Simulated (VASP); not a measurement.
# BN: geometry relaxation (part 4 of 4)

The same run, continued: BN (P6₃/mmc, 4 atoms in the cell); Kohn-Sham DFT of a periodic cell, PBE with D3(BJ), VASP PAW PBE potentials, recommended, no spin polarisation (VASP 6.6.1); cutoff 200 eV, 15×15×6 k-mesh, Gaussian smearing of 0.02 eV. The structure derives from an entry of the Crystallography Open Database.

Geometry of the input (Å; fractional positions):
```
2.4982  0.0000  0.0000
-1.2491  2.1635  0.0000
0.0000  0.0000  6.6357
B  0.3333  0.6667  0.2500
B  0.6667  0.3333  0.7500
N  0.3333  0.6667  0.7500
N  0.6667  0.3333  0.2500
```

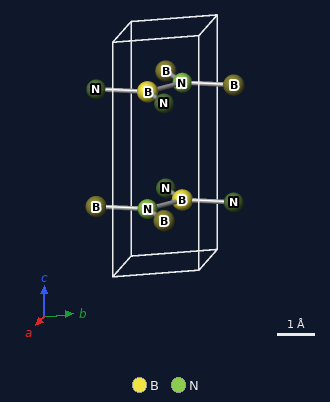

Figure 1. The starting structure (ball-and-stick view of the cell of the calculation, seen slightly off an axis; neighbours outside the cell are drawn fainter).

Key numbers:

| quantity | value |
| --- | --- |
| outcome | converged |
| space group (tolerance 0.01 Å) | P6₃/mmc (194) |
| electrons treated | 16 |
| free energy | −38.7680 eV |
| dispersion energy | −0.8342 eV |
| Fermi energy | 6.529 eV |
| gap on the k-point mesh | 4.09 eV |
| pressure | 0.00 GPa |
| final volume | 24.12 Å³ |
| largest force (length of the vector) at the end | under 0.001 eV/Å |
| final cell | a = 2.374 Å, b = 2.374 Å, c = 4.942 Å, α = 90.00°, β = 90.00°, γ = 120.00° |
| hardware | 4 threads of Intel Xeon @ 2.50GHz (Skylake/Cascade Lake), 64 GiB of memory available, shared host |
| wall time | 29 s (CPU time 1.9 min) |
| peak memory | 0.14 GiB |

The volume changed by more than 5 % on the plane waves of the start, so the result carries a basis error; a second relaxation from the end is advised.

Follow-up:

A setting needs another look in the VASP run above. ENCUT = 200 eV lies below the default cutoff (ENMAX) of the N potential. An incomplete basis shows most in the stress, where it acts as a false pressure (Pulay stress), and so also in a relaxed cell. The usual choice for stresses is about 1.3 times the largest ENMAX.

The run was repeated with this line in the INCAR, and nothing else changed:

```
ENCUT = 520
```

|  | first run | second run |
| --- | --- | --- |
| relaxed volume per atom (Å³) | 6.03 | 8.96 |
| relaxed length of the first cell vector (Å) | 2.374 | 2.507 |
| relaxed length of the third cell vector (Å) | 4.942 | 6.586 |
| gap on the k mesh (eV) | 4.09 | 4.27 |

With the change the relaxed volume per atom grows by 2.93 Å³ (49 %) and the gap rises by 0.18 eV. As far as this setting goes, the second run's values are the better ones. The other settings and the input cell are as before, and weren't tested.

Both runs used VASP 6.6.1, the later one in a build with local bug fixes that don't change this comparison. The second took 147 s on one core of an Intel Xeon Platinum 8259CL, on a shared host.

The run was started with:

```sh
cat potpaw_PBE.64/B/POTCAR potpaw_PBE.64/N/POTCAR > POTCAR
mpirun -np 4 vasp_std > vasp.out
```
